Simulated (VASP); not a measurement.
# Sb3I2 in VASP: further runs

Aim: see how the results for Sb3I2 move with the level of theory and the settings. Levels: PBE. Tasks: relaxation of cell and atoms.

Everything below comes from runs of VASP 6.6.1. The cell comes from a database or a generator and needn't be the stable form of this composition. Logs are shortened: lines on timing, memory, paths and dates and some standing lists are left out, and cuts for length are marked.

### Step 1. The structure

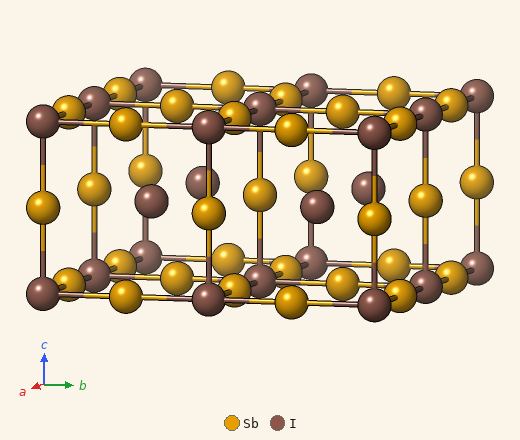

The structure, seen slightly off an axis (antimony amber, iodine brown).

The cell comes from a database or a generator and needn't be the stable form of this composition.

### Step 2. Relaxation of cell and atoms, PBE

INCAR reads:

```
  PREC = Accurate
  ENCUT = 600
  EDIFF = 1E-6
  ISMEAR = -1
  SIGMA = 0.05
  LREAL = F
  LASPH = T
  NELM = 100
  ALGO = Fast
  ISIF = 3
  LWAVE = F
  LCHARG = F
  GGA = PE
  IBRION = 2
  NSW = 40
  EDIFFG = -0.01
  PSTRESS = 0
```

KPOINTS reads:

```
Automatic mesh
0
Gamma
  4 4 4
```

POSCAR reads:

```
Sb3I2
1.0
    5.8734900000      0.0000000000      0.0000000000
    0.0000000000      5.8734900000      0.0000000000
    0.0000000000      0.0000000000      5.8734900000
Sb I
3 2
Direct
    0.5000000000      0.0000000000      0.0000000000
    0.0000000000      0.5000000000      0.0000000000
    0.0000000000      0.0000000000      0.5000000000
    0.0000000000      0.0000000000      0.0000000000
    0.5000000000      0.5000000000      0.5000000000
```

Potentials or basis: VASP PAW PBE potentials, release 64 (Sb, I).

On the command line:

```console
$ cat potpaw_PBE.64/Sb/POTCAR potpaw_PBE.64/I/POTCAR > POTCAR
$ mpirun -np 1 vasp_std > vasp.out
```

OUTCAR:

```text
PREC = Accurate
   ENCUT = 600
   EDIFF = 1E-6
   ISMEAR = -1
   LREAL = F
   LASPH = T
   NELM = 100
   ISIF = 3
   GGA = PE
   IBRION = 2
   NSW = 40
   EDIFFG = -0.01
   PSTRESS = 0

 ion  position               nearest neighbor table
   1  0.500  0.000  0.000-   4 2.94   4 2.94
   2  0.000  0.500  0.000-   4 2.94   4 2.94
   3  0.000  0.000  0.500-   4 2.94   4 2.94
   4  0.000  0.000  0.000-   1 2.94   2 2.94   3 2.94   3 2.94   2 2.94   1 2.94
   5  0.500  0.500  0.500-

  LATTYP: Found a simple cubic cell.
 ALAT       =     5.8734900000

  Lattice vectors:

 A1 = (   5.8734900000,   0.0000000000,   0.0000000000)
 A2 = (   0.0000000000,   5.8734900000,   0.0000000000)
 A3 = (   0.0000000000,   0.0000000000,   5.8734900000)

Analysis of symmetry for initial positions (statically):
=====================================================================
 Subroutine PRICEL returns:
 Original cell was already a primitive cell.

 Routine SETGRP: Setting up the symmetry group for a
 simple cubic supercell.

 Subroutine GETGRP returns: Found 48 space group operations
 (whereof 48 operations were pure point group operations)
 out of a pool of 48 trial point group operations.

The static configuration has the point symmetry O_h .

Analysis of symmetry for dynamics (positions and initial velocities):
=====================================================================
 Subroutine PRICEL returns:
 Original cell was already a primitive cell.

 Routine SETGRP: Setting up the symmetry group for a
 simple cubic supercell.

 Subroutine GETGRP returns: Found 48 space group operations
 (whereof 48 operations were pure point group operations)
 out of a pool of 48 trial point group operations.

The dynamic configuration has the point symmetry O_h .

 Subroutine INISYM returns: Found 48 space group operations
 (whereof 48 operations are pure point group operations),
 and found     1 'primitive' translations

----------------------------------------------------------------------------------------

                                     Primitive cell

  volume of cell :     202.6230

  direct lattice vectors                    reciprocal lattice vectors
     5.873490000  0.000000000  0.000000000     0.170256526  0.000000000  0.000000000
     0.000000000  5.873490000  0.000000000     0.000000000  0.170256526  0.000000000
     0.000000000  0.000000000  5.873490000     0.000000000  0.000000000  0.170256526

  length of vectors
     5.873490000  5.873490000  5.873490000     0.170256526  0.170256526  0.170256526

  position of ions in fractional coordinates (direct lattice)
     0.500000000  0.000000000  0.000000000
     0.000000000  0.500000000  0.000000000
     0.000000000  0.000000000  0.500000000
     0.000000000  0.000000000  0.000000000
     0.500000000  0.500000000  0.500000000

  ion indices of the primitive-cell ions
   primitive index   ion index
                 1           1
                 2           2
                 3           3
                 4           4
                 5           5

----------------------------------------------------------------------------------------

 KPOINTS: Automatic mesh

Automatic generation of k-mesh.
 Grid dimensions read from file:
 generate k-points for:    4    4    4

 Generating k-lattice:

  Cartesian coordinates                     Fractional coordinates (reciprocal lattice)
     0.042564131  0.000000000  0.000000000     0.250000000  0.000000000  0.000000000
     0.000000000  0.042564131  0.000000000     0.000000000  0.250000000  0.000000000
     0.000000000  0.000000000  0.042564131     0.000000000  0.000000000  0.250000000

  Length of vectors
     0.042564131  0.042564131  0.042564131

  Shift w.r.t. Gamma in fractional coordinates (k-lattice)
     0.000000000  0.000000000  0.000000000

 Subroutine IBZKPT returns following result:
 ===========================================

 Found     10 irreducible k-points:

 Following reciprocal coordinates:
            Coordinates               Weight
  0.000000  0.000000  0.000000      1.000000
  0.250000  0.000000  0.000000      6.000000
  0.500000  0.000000  0.000000      3.000000
  0.250000  0.250000  0.000000     12.000000
  0.500000  0.250000  0.000000     12.000000
  0.500000  0.500000  0.000000      3.000000
  0.250000  0.250000  0.250000      8.000000
  0.500000  0.250000  0.250000     12.000000
  0.500000  0.500000  0.250000      6.000000
  0.500000  0.500000  0.500000      1.000000
   k-points           NKPTS =     10   k-points in BZ     NKDIM =     10   number of bands    NBANDS=     18
[... 1 line left out ...]
   total plane-waves  NPLWV = 110592
   dimension x,y,z NGX =    48 NGY =   48 NGZ =   48
   dimension x,y,z NGXF=    96 NGYF=   96 NGZF=   96
   ions per type =               3   2
   NGX,Y,Z   is equivalent  to a cutoff of  13.59, 13.59, 13.59 a.u.
   NGXF,Y,Z  is equivalent  to a cutoff of  27.17, 27.17, 27.17 a.u.
 SYSTEM =  unknown system
   PREC   = accura    normal or accurate (medium, high low for compatibility)
   ISTART =      0    job   : 0-new  1-cont  2-samecut
   ICHARG =      2    charge: 1-file 2-atom 10-const
   ISPIN  =      1    spin polarized calculation?
   LNONCOLLINEAR =      F non collinear calculations
   LSORBIT =      F    spin-orbit coupling
   LASPH  =      T    aspherical Exc in radial PAW
   ENCUT  =  600.0 eV  44.10 Ry    6.64 a.u.  11.73 11.73 11.73*2*pi/ulx,y,z
   NELM   =    100;   NELMIN=  2; NELMDL= -5     # of ELM steps
   EDIFF  = 0.1E-05   stopping-criterion for ELM
   LREAL  =      F    real-space projection
   EDIFFG = -.1E-01   stopping-criterion for IOM
   NSW    =     40    number of steps for IOM
   IBRION =      2    ionic relax: 0-MD 1-quasi-New 2-CG
   NFREE  =      1    steps in history (QN), initial steepest desc. (CG)
   ISIF   =      3    stress and relaxation
   ISYM   =      2    0-nonsym 1-usesym 2-fastsym
   POTIM  = 0.5000    time-step for ionic-motion
   TEBEG  =    0.0;   TEEND  =   0.0 temperature during run
   PSTRESS=    0.0 pullay stress
   NELECT =      29.0000    total number of electrons
   NUPDOWN=      -1.0000    fix difference up-down
[... 1 line left out ...]
   EFERMI =   0.00;   METHOD = LEGACY
   ISMEAR =    -1;   SIGMA  =   0.05  broadening in eV -4-tet -1-fermi 0-gaus
   EFERMI_NEDOS =   21; number of points for ismear=-14 and -15
   IALGO  =     68    algorithm
   IMIX   =      4    mixing-type and parameters
     AMIX     =   0.40;   BMIX     =  1.00
     AMIX_MAG =   1.60;   BMIX_MAG =  1.00
  volume/ion in A,a.u.               =      40.52       273.47
  Fermi-wavevector in a.u.,A,eV,Ry     =   0.856337  1.618242  9.977325  0.733313
  Thomas-Fermi vector in A             =   1.973223
   LORBIT       =      0    0 simple, 1 ext, 2 COOP (PROOUT), +10 PAW based schemes
   GGA     = PE    functional components
   LHFCALC =     F    Hartree Fock is set to
   AEXX    =    0.0000 exact exchange contribution
   IVDW    =     0    specifies the selected vdW correction
   LEPSILON=     F    determine dielectric tensor
   LRPA    =     F    only Hartree local field effects (RPA)
 conjugate gradient relaxation of ions
 non-spin polarized calculation
 RMM-DIIS sequential band-by-band and
  energy-cutoff  :      600.00
  volume of cell :      202.62
 maximum number of plane-waves:      6816
 NGX is ok and might be reduce to    48
   NGX = 23   NGY = 23   NGZ = 23

--------------------------------------- Ionic step        1  -------------------------------------------

 number of electron      28.9999996 magnetization

 Free energy of the ion-electron system (eV)
  ---------------------------------------------------
  entropy T*S    EENTRO =        -0.06875941
[... 1 line left out ...]
  ext. energy  EPLUGINS =         0.00000000
  ---------------------------------------------------
  free energy    TOTEN  =       -10.52654578 eV

  energy without entropy =      -10.45778637  energy(sigma->0) =      -10.49216608

------------------------ aborting loop because EDIFF is reached ----------------------------------------

  FORCE on cell =-STRESS in cart. coord.  units (eV):
  Direction    XX          YY          ZZ          XY          YZ          ZX
  --------------------------------------------------------------------------------------
  -------------------------------------------------------------------------------------
  Total        0.5486318      0.5486318      0.5486318     -0.0000000     -0.0000000      0.0000000
  in kB        4.3381326      4.3381326      4.3381326     -0.0000000     -0.0000000      0.0000000
  external PRESSURE =       4.3381326 kB  Pullay stress =       0.0000000 kB

 VOLUME and BASIS-vectors are now :
 -----------------------------------------------------------------------------
  energy-cutoff  :      600.00
  volume of cell :      202.62
      direct lattice vectors                 reciprocal lattice vectors
     5.873490000  0.000000000  0.000000000     0.170256526  0.000000000  0.000000000
     0.000000000  5.873490000  0.000000000     0.000000000  0.170256526  0.000000000
     0.000000000  0.000000000  5.873490000     0.000000000  0.000000000  0.170256526

 POSITION                                       TOTAL-FORCE (eV/Angst)
 -----------------------------------------------------------------------------------
      2.93675      0.00000      0.00000         0.000000      0.000000      0.000000
      0.00000      2.93675      0.00000         0.000000      0.000000      0.000000
      0.00000      0.00000      2.93675         0.000000      0.000000      0.000000
      0.00000      0.00000      0.00000         0.000000      0.000000      0.000000
      2.93675      2.93675      2.93675         0.000000      0.000000      0.000000
 -----------------------------------------------------------------------------------
    total drift:                               -0.000000     -0.000000      0.000000

  FREE ENERGIE OF THE ION-ELECTRON SYSTEM (eV)
  ---------------------------------------------------
  free  energy   TOTEN  =       -10.5265457835 eV

  energy  without entropy=      -10.4577863713  energy(sigma->0) =      -10.49216608

--------------------------------------- Ionic step        2  -------------------------------------------

 number of electron      28.9999995 magnetization

 Free energy of the ion-electron system (eV)
  ---------------------------------------------------
  entropy T*S    EENTRO =        -0.06926768
[... 1 line left out ...]
  ext. energy  EPLUGINS =         0.00000000
  ---------------------------------------------------
  free energy    TOTEN  =       -10.53124684 eV

  energy without entropy =      -10.46197915  energy(sigma->0) =      -10.49661300

 E-fermi :   3.6300     XC(G=0):  -8.2521

 val. band max:        3.6037445956   @ k =   0.5000   0.2500   0.2500
 cond. band min:       3.6615024843   @ k =   0.5000   0.0000   0.0000
[... 1 line left out ...]
 Fermi energy:         3.6299578780

[... 210 lines left out ...]
------------------------ aborting loop because EDIFF is reached ----------------------------------------

  FORCE on cell =-STRESS in cart. coord.  units (eV):
  Direction    XX          YY          ZZ          XY          YZ          ZX
  --------------------------------------------------------------------------------------
  -------------------------------------------------------------------------------------
  Total        0.0492836      0.0492836      0.0492836      0.0000000      0.0000000     -0.0000000
  in kB        0.3835710      0.3835710      0.3835710      0.0000000      0.0000000     -0.0000000
  external PRESSURE =       0.3835710 kB  Pullay stress =       0.0000000 kB

 VOLUME and BASIS-vectors are now :
 -----------------------------------------------------------------------------
  energy-cutoff  :      600.00
  volume of cell :      205.86
      direct lattice vectors                 reciprocal lattice vectors
     5.904581263 -0.000000000  0.000000000     0.169360020  0.000000000 -0.000000000
    -0.000000000  5.904581263  0.000000000     0.000000000  0.169360020  0.000000000
     0.000000000 -0.000000000  5.904581263    -0.000000000 -0.000000000  0.169360020

 POSITION                                       TOTAL-FORCE (eV/Angst)
 -----------------------------------------------------------------------------------
      2.95229     -0.00000      0.00000        -0.000000     -0.000000      0.000000
     -0.00000      2.95229      0.00000         0.000000     -0.000000      0.000000
      0.00000     -0.00000      2.95229        -0.000000      0.000000      0.000000
      0.00000      0.00000      0.00000        -0.000000     -0.000000      0.000000
      2.95229      2.95229      2.95229         0.000000      0.000000      0.000000
 -----------------------------------------------------------------------------------
    total drift:                               -0.000000     -0.000000      0.000000

  FREE ENERGIE OF THE ION-ELECTRON SYSTEM (eV)
  ---------------------------------------------------
  free  energy   TOTEN  =       -10.5312468378 eV

  energy  without entropy=      -10.4619791537  energy(sigma->0) =      -10.49661300

 reached required accuracy - stopping structural energy minimisation
```

Run time: 56 s. Hardware: 1 thread of Intel Xeon Platinum 8488C (Sapphire Rapids), shared host; peak memory 0.34 GiB.

Results:

```yaml
Free_energy: -10.5312 eV
Relaxed_volume: 41.17 Å³/atom
Relaxed_cell: a = 5.905 Å, b = 5.905 Å, c = 5.905 Å, α = 90.00°, β = 90.00°, γ = 90.00°
Space_group_after_relaxing: Pm-3m (No. 221)
Energy_gained_by_relaxing: 0.9 meV/atom
Ionic_steps: 2
Pressure_after_relaxing: 0.0 GPa
```

Step by step:
```csv
step,energy change (eV),largest force (eV/Å),pressure (GPa),volume (Å³)
1,0.0000,0.0000,0.43,202.62
2,-0.0047,0.0000,0.04,205.86
```

Final structure:
```xyz
5
Lattice="5.9046 0.0000 0.0000 0.0000 5.9046 0.0000 0.0000 0.0000 5.9046" Properties=species:S:1:pos:R:3 pbc="T T T"
Sb    2.9523    0.0000    0.0000
Sb    0.0000    2.9523    0.0000
Sb    0.0000    0.0000    2.9523
I     0.0000    0.0000    0.0000
I     2.9523    2.9523    2.9523
```

Caveat: an odd number of electrons without spin polarisation is a model, and a magnetic or distorted state may lie lower. PBE usually gives volumes a little too large and moduli too small.

### Step 3. Relaxation of cell and atoms, PBE, target pressure 2 GPa, at which the enthalpy is minimised

INCAR: that of step 2 with these lines changed.

```diff
@@ -16,2 +16,2 @@
   EDIFFG = -0.01
-  PSTRESS = 0
+  PSTRESS = 20
```

KPOINTS is that of step 2.

POSCAR is that of step 2.

Potentials or basis: VASP PAW PBE potentials, release 64 (Sb, I).

On the command line:

```console
$ cat potpaw_PBE.64/Sb/POTCAR potpaw_PBE.64/I/POTCAR > POTCAR
$ mpirun -np 1 vasp_std > vasp.out
```

Wall time 72 s (1 thread of Intel Xeon Platinum 8488C (Sapphire Rapids), shared host); peak memory 0.35 GiB.

It converged, with:

- Free energy: -10.4487 eV
- Relaxed volume: 38.41 Å³/atom
- Relaxed cell: a = 5.770 Å, b = 5.770 Å, c = 5.770 Å, α = 90.00°, β = 90.00°, γ = 90.00°
- Space group after relaxing: Pm-3m (No. 221)
- Energy change on relaxing (the enthalpy is what falls): +15.6 meV/atom
- Ionic steps: 3
- Pressure after relaxing: 2.0 GPa

Step by step:
```tsv
step	energy change (eV)	largest force (eV/Å)	pressure (GPa)	volume (Å³)
1	0.0000	0.0000	0.43	202.62
2	0.0888	0.0000	2.15	191.23
3	0.0779	0.0000	2.00	192.07
```

Final structure:
```
Sb I
1.0
     5.76974    0.00000    0.00000
     0.00000    5.76974    0.00000
     0.00000    0.00000    5.76974
Sb I
3 2
Direct
  0.50000 0.00000 0.00000
  0.00000 0.50000 0.00000
  0.00000 0.00000 0.50000
  0.00000 0.00000 0.00000
  0.50000 0.50000 0.50000
```

Caveat: the cell is relaxed towards a set pressure, so the enthalpy falls and the energy may rise; an odd number of electrons without spin polarisation is a model, and a magnetic or distorted state may lie lower.

Checking the settings:

The output of the VASP runs behind these results holds a warning:

```
Your highest band is occupied at some k-points! Unless you are
performing a calculation for an insulator or semiconductor, without
unoccupied bands, you have included TOO FEW BANDS!! Please increase
the parameter NBANDS in file INCAR to ensure that the highest band
is unoccupied at all k-points. It is always recommended to include
a few unoccupied bands to accelerate the convergence of
molecular-dynamics runs (even for insulators or semiconductors),
since the presence of unoccupied bands improves wavefunction
prediction and helps to suppress 'band-crossings'.
```

With so few bands the highest one wasn't always empty. A run without an empty band can't tell whether further states should be occupied, and if they should, its results are off.

The runs in the next table were repeated with the change shown and all else as before. The warning no longer appears.

| run | change | quantity | first run | second run |
| --- | --- | --- | --- | --- |
| Sb3I2, PBE, 4×4×4 mesh, PSTRESS 20 | NBANDS default → 26 | energy per atom, σ → 0 (eV) | -2.0832 | -2.0833 |
| Sb3I2, PBE, 4×4×4 mesh, PSTRESS 0 | NBANDS default → 26 | relaxed volume per atom (Å³) | 41.17 | 41.18 |

The values in the table hardly move, which could only be known by checking.

All runs used VASP 6.6.1, the later ones in a build with local bug fixes. The second runs took 73 s to 114 s each on one core of an Intel Xeon, on a shared host.
